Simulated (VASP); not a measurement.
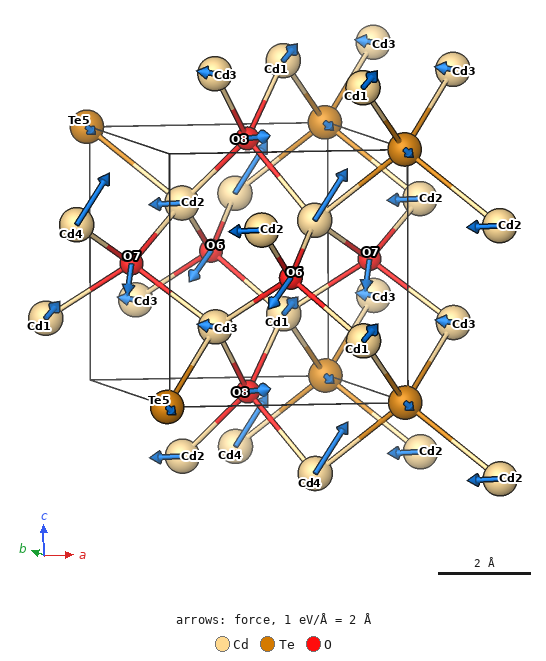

Starting geometry of crystalline Cd4TeO3 (a generated structure, set up in P1) with the computed forces as blue arrows. The picture is a ball-and-stick view of the cell of the calculation, seen slightly off an axis.

The run lets cell and atoms move.

All numbers below come from VASP, Kohn-Sham DFT of a periodic cell, PBE, VASP PAW PBE potentials, recommended.

The input:
```
SYSTEM = Cd4TeO3
ALGO = Fast ; EDIFF = 1E-5
EDIFFG = -0.03 ; ENCUT = 520
GGA = PE ; IBRION = 2
ISIF = 3 ; ISMEAR = 0
ISYM = 0 ; KPAR = 2
LASPH = .TRUE. ; LCHARG = .FALSE.
LREAL = Auto ; LWAVE = .FALSE.
NELM = 80 ; NSW = 110
PREC = Normal ; SIGMA = 0.15
```

Command:
```bash
cat potpaw_PBE.64/Cd/POTCAR potpaw_PBE.64/Te/POTCAR potpaw_PBE.64/O/POTCAR > POTCAR
mpirun -np 2 vasp_std > vasp.out
```

Is this structure relaxed? If not, where do the atoms go?

Answer. It isn't relaxed: the largest force vector, on Cd4, is 0.73 eV/Å. The final displacements follow the starting forces only in part (cosine between the two patterns 0.84). Over 15 geometry steps the energy falls by 0.112 eV per cell of the calculation. Largest force component: 0.55 eV/Å at the start, 0.022 eV/Å at the end. Pressure: −1.11 GPa at the start and 0.04 GPa at the end. The largest move relative to the cell is that of Cd4, 0.10 Å along [2 0 3]. By element the largest moves are Cd 0.10 Å, O 0.08 Å, Te 0.02 Å. The volume changes by −1.9 %, with a 5.485 → 5.493 Å (+0.1 %), b 5.536 → 5.499 Å (−0.7 %), c 5.577 → 5.499 Å (−1.4 %), α 89.6° → 90.6°, β 91.0° → 89.7°, γ 90.3° → 90.0°. Among the contacts that change: Cd4–O8 2.403 → 2.293 Å, Cd4–O6 2.189 → 2.287 Å, Cd3–O7 2.365 → 2.298 Å, Cd2–Te5 2.783 → 2.717 Å. Bond angles that change, for instance: Cd2–O7–Cd4 122.9° → 118.3°, Cd1–O6–Cd4 121.7° → 117.2°, Cd1–O7–Cd3 112.9° → 117.4°. The space group stays P1 (No. 1).

Timing: the PBE cell relaxation behind this (8 atoms in its input) needed 2.9 min of wall time on 2 MPI ranks of Intel Xeon 6975P-C (Granite Rapids). The host was shared, so the time is rough.

Refining the calculation:

There is a warning in the output of the VASP run above:

```
You have a (more or less) 'small supercell' and for smaller cells
it is recommended to use the reciprocal-space projection scheme!
The real-space optimization is not efficient for small cells and it
is also less accurate ...
Therefore, set LREAL=.FALSE. in the INCAR file.
```

LREAL = Auto evaluates the projectors on a real-space grid. That approximation is meant to save time in large cells, and LREAL = .FALSE. avoids its error.

So the calculation was run again with this line in the INCAR, and nothing else changed:

```
LREAL = .FALSE.
```

The warning no longer appears.

|  | first run | second run |
| --- | --- | --- |
| relaxed length of the first cell vector (Å) | 5.493 | 5.501 |
| relaxed length of the second cell vector (Å) | 5.499 | 5.499 |
| relaxed length of the third cell vector (Å) | 5.499 | 5.497 |

Here the values hardly move, which could only be known by checking.

Both runs used VASP 6.6.1, the later one in a build with local bug fixes that don't change this comparison. The second took 9.5 min on one core of an Intel Xeon 6975P-C, on a shared host.
